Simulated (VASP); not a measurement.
# Workfunction calculation of Al (part 1 of 2)

System: Al (slab, 9 atoms in the cell).
Method: Kohn-Sham DFT of a periodic cell, PBEsol, VASP PAW PBE potentials, recommended, no spin polarisation (VASP 6.6.1).

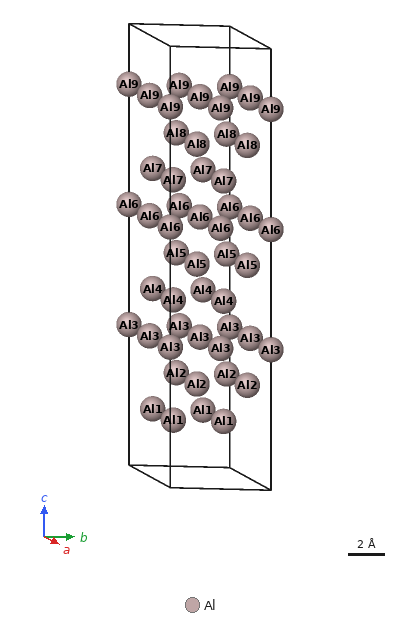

Figure 1. The structure as given in the input (spheres-only view of the 2 × 2 repeat of the cell, with the vacuum cut short, seen slightly off an axis; atoms are numbered from 1 in the order of the input).

**Summary**

```tsv
quantity	value
outcome	converged
electrons treated	27
free energy	−36.0047 eV
Fermi energy of the self-consistent step	3.535 eV
gap on the k-point mesh	none (metallic)
largest force (length of the vector)	0.016 eV/Å
hardware	8 threads of Intel Xeon (Sapphire Rapids), 176 GiB of memory available, shared host
wall time	59 s (CPU time 7.3 min)
peak memory	0.42 GiB
```

**INCAR**
```
  PREC = Accurate
  ENCUT = 520
  EDIFF = 1E-6
  ISMEAR = 1
  SIGMA = 0.2
  LREAL = False
  LASPH = True
  NELM = 80
  ALGO = Fast
  ISIF = 2
  LWAVE = False
  LCHARG = True
  GGA = PS
  LVHAR = True
  LVACPOTAV = True
  KPAR = 8
```

**KPOINTS**
```
Automatic mesh
0
Gamma
  18 18 1
```

**POSCAR**
```
Al                                      
1.0
    2.8390337265      0.0000000000      0.0000000000
    1.4195168632      2.4586753293      0.0000000000
    0.0000000000      0.0000000000     33.5444906464
  Al            
     9
Direct
     0.3333333332999970    0.3333333332999970    0.2233791964505162
     0.6666666667000030    0.6666666667000030    0.2929788745185560
     0.0000000000000000    0.0000000000000000    0.3616469413037271
     0.3333333332999970    0.3333333332999970    0.4309601897154020
     0.6666666667000030    0.6666666667000030    0.5000000000000000
     0.0000000000000000    0.0000000000000000    0.5690398102845982
     0.3333333332999970    0.3333333332999970    0.6383530586962728
     0.6666666667000030    0.6666666667000030    0.7070211254814441
     0.0000000000000000    0.0000000000000000    0.7766208035494839
```

Launched with:
```bash
cat potpaw_PBE.64/Al/POTCAR > POTCAR
mpirun -np 8 vasp_std > vasp.out
```

**OSZICAR**
```
N       E                     dE             d eps       ncg     rms          rms(c)
DAV:   1     0.709891971296E+02    0.70989E+02   -0.91607E+03  1348   0.111E+03
DAV:   2    -0.304031382348E+02   -0.10139E+03   -0.97841E+02  1730   0.167E+02
DAV:   3    -0.366366574703E+02   -0.62335E+01   -0.58922E+01  1998   0.364E+01
DAV:   4    -0.369049385227E+02   -0.26828E+00   -0.24970E+00  2204   0.799E+00
DAV:   5    -0.369432010171E+02   -0.38262E-01   -0.33049E-01  2066   0.129E+00    0.453E+00
RMM:   6    -0.395021937340E+02   -0.25590E+01   -0.19452E+01  1831   0.676E+00    0.422E+00
RMM:   7    -0.361820581757E+02    0.33201E+01   -0.44544E+00  1696   0.406E+00    0.224E+00
RMM:   8    -0.360447062171E+02    0.13735E+00   -0.74925E-01  1668   0.252E+00    0.852E-01
RMM:   9    -0.360032632063E+02    0.41443E-01   -0.12363E-01  1752   0.127E+00    0.285E-01
RMM:  10    -0.360042586269E+02   -0.99542E-03   -0.49915E-02  1796   0.667E-01    0.185E-01
RMM:  11    -0.360050506177E+02   -0.79199E-03   -0.27213E-02  1733   0.428E-01    0.882E-02
RMM:  12    -0.360035340134E+02    0.15166E-02   -0.54984E-03  1842   0.249E-01    0.492E-02
RMM:  13    -0.360039465121E+02   -0.41250E-03   -0.36739E-03  1828   0.143E-01    0.306E-02
RMM:  14    -0.360041665148E+02   -0.22000E-03   -0.81864E-04  1789   0.778E-02    0.235E-02
RMM:  15    -0.360042564450E+02   -0.89930E-04   -0.58348E-04  1641   0.628E-02    0.179E-02
RMM:  16    -0.360044081917E+02   -0.15175E-03   -0.11189E-04  1560   0.380E-02    0.912E-03
RMM:  17    -0.360044476233E+02   -0.39432E-04   -0.60218E-05  1547   0.219E-02    0.495E-03
RMM:  18    -0.360045490830E+02   -0.10146E-03   -0.53581E-05  1529   0.175E-02    0.640E-03
RMM:  19    -0.360045973639E+02   -0.48281E-04   -0.16666E-05  1329   0.117E-02    0.286E-03
RMM:  20    -0.360046444489E+02   -0.47085E-04   -0.10090E-05  1324   0.892E-03    0.129E-03
RMM:  21    -0.360046638376E+02   -0.19389E-04   -0.48151E-06  1096   0.593E-03    0.613E-04
RMM:  22    -0.360046665723E+02   -0.27347E-05   -0.25949E-06   908   0.399E-03    0.848E-04
RMM:  23    -0.360046669505E+02   -0.37814E-06   -0.10654E-06   700   0.288E-03
   1 F= -.36004667E+02 E0= -.36005645E+02  d E =0.293310E-02
```

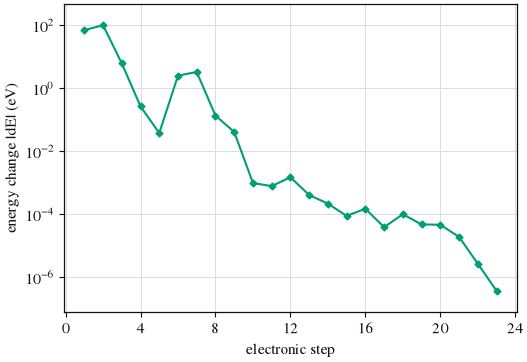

Figure 2. Convergence of the self-consistent field: energy change |dE| against the electronic step. It takes 23 electronic steps. The density is held fixed in the first few steps, and dE rises again when its update begins.

**Parts of OUTCAR**
```
PREC = Accurate
   ENCUT = 520
   EDIFF = 1E-6
   ISMEAR = 1
   LREAL = False
   LASPH = True
   NELM = 80
   ISIF = 2
   GGA = PS

 ion  position               nearest neighbor table
   1  0.333  0.333  0.223-   2 2.85   2 2.85   2 2.85
   2  0.667  0.667  0.293-   3 2.83   3 2.83   3 2.83   1 2.85   1 2.85   1 2.85
   3  0.000  0.000  0.362-   2 2.83   2 2.83   2 2.83   4 2.84   4 2.84   4 2.84
   4  0.333  0.333  0.431-   5 2.84   5 2.84   5 2.84   3 2.84   3 2.84   3 2.84
   5  0.667  0.667  0.500-   4 2.84   6 2.84   4 2.84   6 2.84   6 2.84   4 2.84
   6  0.000  0.000  0.569-   5 2.84   5 2.84   5 2.84   7 2.84   7 2.84   7 2.84
   7  0.333  0.333  0.638-   8 2.83   8 2.83   8 2.83   6 2.84   6 2.84   6 2.84
   8  0.667  0.667  0.707-   7 2.83   7 2.83   7 2.83   9 2.85   9 2.85   9 2.85
   9  0.000  0.000  0.777-   8 2.85   8 2.85   8 2.85

  LATTYP: Found a hexagonal cell.
 ALAT       =     2.8390337264
 C/A-ratio  =    11.8154604273

  Lattice vectors:

 A1 = (  -1.4195168632,  -2.4586753293,   0.0000000000)
 A2 = (   2.8390337265,   0.0000000000,   0.0000000000)
 A3 = (   0.0000000000,   0.0000000000,  33.5444906464)

Analysis of symmetry for initial positions (statically):
=====================================================================
 Subroutine PRICEL returns:
 Original cell was already a primitive cell.

 Routine SETGRP: Setting up the symmetry group for a
 hexagonal supercell.

 Subroutine GETGRP returns: Found 12 space group operations
 (whereof  6 operations were pure point group operations)
 out of a pool of 24 trial point group operations.

The static configuration has the point symmetry C_3v.
 The point group associated with its full space group is D_3d.

Analysis of symmetry for dynamics (positions and initial velocities):
=====================================================================
 Subroutine PRICEL returns:
 Original cell was already a primitive cell.

 Routine SETGRP: Setting up the symmetry group for a
 hexagonal supercell.

 Subroutine GETGRP returns: Found 12 space group operations
 (whereof  6 operations were pure point group operations)
 out of a pool of 24 trial point group operations.

The dynamic configuration has the point symmetry C_3v.
 The point group associated with its full space group is D_3d.

 Subroutine INISYM returns: Found 12 space group operations
 (whereof  6 operations are pure point group operations),
 and found     1 'primitive' translations

----------------------------------------------------------------------------------------

                                     Primitive cell

  volume of cell :     234.1493

  direct lattice vectors                    reciprocal lattice vectors
     2.839033726  0.000000000  0.000000000     0.352232519 -0.203361539  0.000000000
     1.419516863  2.458675329  0.000000000     0.000000000  0.406723079  0.000000000
     0.000000000  0.000000000 33.544490646     0.000000000  0.000000000  0.029811155

  length of vectors
     2.839033726  2.839033726 33.544490646     0.406723079  0.406723079  0.029811155

  position of ions in fractional coordinates (direct lattice)
     0.333333333  0.333333333  0.223379196
     0.666666667  0.666666667  0.292978875
     0.000000000  0.000000000  0.361646941
     0.333333333  0.333333333  0.430960190
     0.666666667  0.666666667  0.500000000
     0.000000000  0.000000000  0.569039810
     0.333333333  0.333333333  0.638353059
     0.666666667  0.666666667  0.707021125
     0.000000000  0.000000000  0.776620804

  ion indices of the primitive-cell ions
   primitive index   ion index
                 1           1
                 2           2
                 3           3
                 4           4
                 5           5
                 6           6
                 7           7
                 8           8
                 9           9

----------------------------------------------------------------------------------------

 KPOINTS: Automatic mesh

Automatic generation of k-mesh.
 Grid dimensions read from file:
 generate k-points for:   18   18    1

 Generating k-lattice:

  Cartesian coordinates                     Fractional coordinates (reciprocal lattice)
     0.019568473 -0.011297863  0.000000000     0.055555556  0.000000000  0.000000000
     0.000000000  0.022595727  0.000000000     0.000000000  0.055555556  0.000000000
     0.000000000  0.000000000  0.029811155     0.000000000  0.000000000  1.000000000

  Length of vectors
     0.022595727  0.022595727  0.029811155

  Shift w.r.t. Gamma in fractional coordinates (k-lattice)
     0.000000000  0.000000000  0.000000000

 Subroutine IBZKPT returns following result:
 ===========================================

 Found     37 irreducible k-points:

 Following reciprocal coordinates:
            Coordinates               Weight
  0.000000  0.000000  0.000000      1.000000
  0.055556 -0.000000  0.000000      6.000000
  0.111111 -0.000000  0.000000      6.000000
  0.166667 -0.000000  0.000000      6.000000
  0.222222 -0.000000  0.000000      6.000000
  0.277778 -0.000000  0.000000      6.000000
  0.333333 -0.000000  0.000000      6.000000
  0.388889 -0.000000  0.000000      6.000000
  0.444444 -0.000000  0.000000      6.000000
  0.500000 -0.000000  0.000000      3.000000
  0.111111  0.055556  0.000000      6.000000
  0.166667  0.055556  0.000000     12.000000
  0.222222  0.055556  0.000000     12.000000
  0.277778  0.055556  0.000000     12.000000
  0.333333  0.055556  0.000000     12.000000
  0.388889  0.055556  0.000000     12.000000
  0.444444  0.055556  0.000000     12.000000
  0.500000  0.055556  0.000000     12.000000
  0.222222  0.111111  0.000000      6.000000
  0.277778  0.111111  0.000000     12.000000
  0.333333  0.111111  0.000000     12.000000
  0.388889  0.111111  0.000000     12.000000
  0.444444  0.111111  0.000000     12.000000
  0.500000  0.111111  0.000000     12.000000
 [... further k-points ...]
```

(Continued in part 2 of 2.)

A second look at the settings:

There is a warning in the output of the VASP run above:

```
Your highest band is occupied at some k-points! Unless you are
performing a calculation for an insulator or semiconductor, without
unoccupied bands, you have included TOO FEW BANDS!! Please increase
the parameter NBANDS in file INCAR to ensure that the highest band
is unoccupied at all k-points. It is always recommended to include
a few unoccupied bands to accelerate the convergence of
molecular-dynamics runs (even for insulators or semiconductors),
since the presence of unoccupied bands improves wavefunction
prediction and helps to suppress 'band-crossings'.
```

With 18 bands the highest one wasn't always empty. A run without an empty band can't tell whether further states should be occupied, and if they should, its results are off.

So the calculation was run again with this line in the INCAR, and nothing else changed:

```
NBANDS = 26
```

The warning no longer appears.

|  | first run | second run |
| --- | --- | --- |
| energy per atom, σ → 0 (eV) | -4.0006 | -4.0006 |
| largest force on an atom (eV/Å) | 0.016 | 0.016 |

Here the values hardly move, which could only be known by checking.

Both runs used VASP 6.6.1, the later one in a build with local bug fixes. The second took 6.3 min on one core of an Intel Xeon 6975P-C, on a shared host.
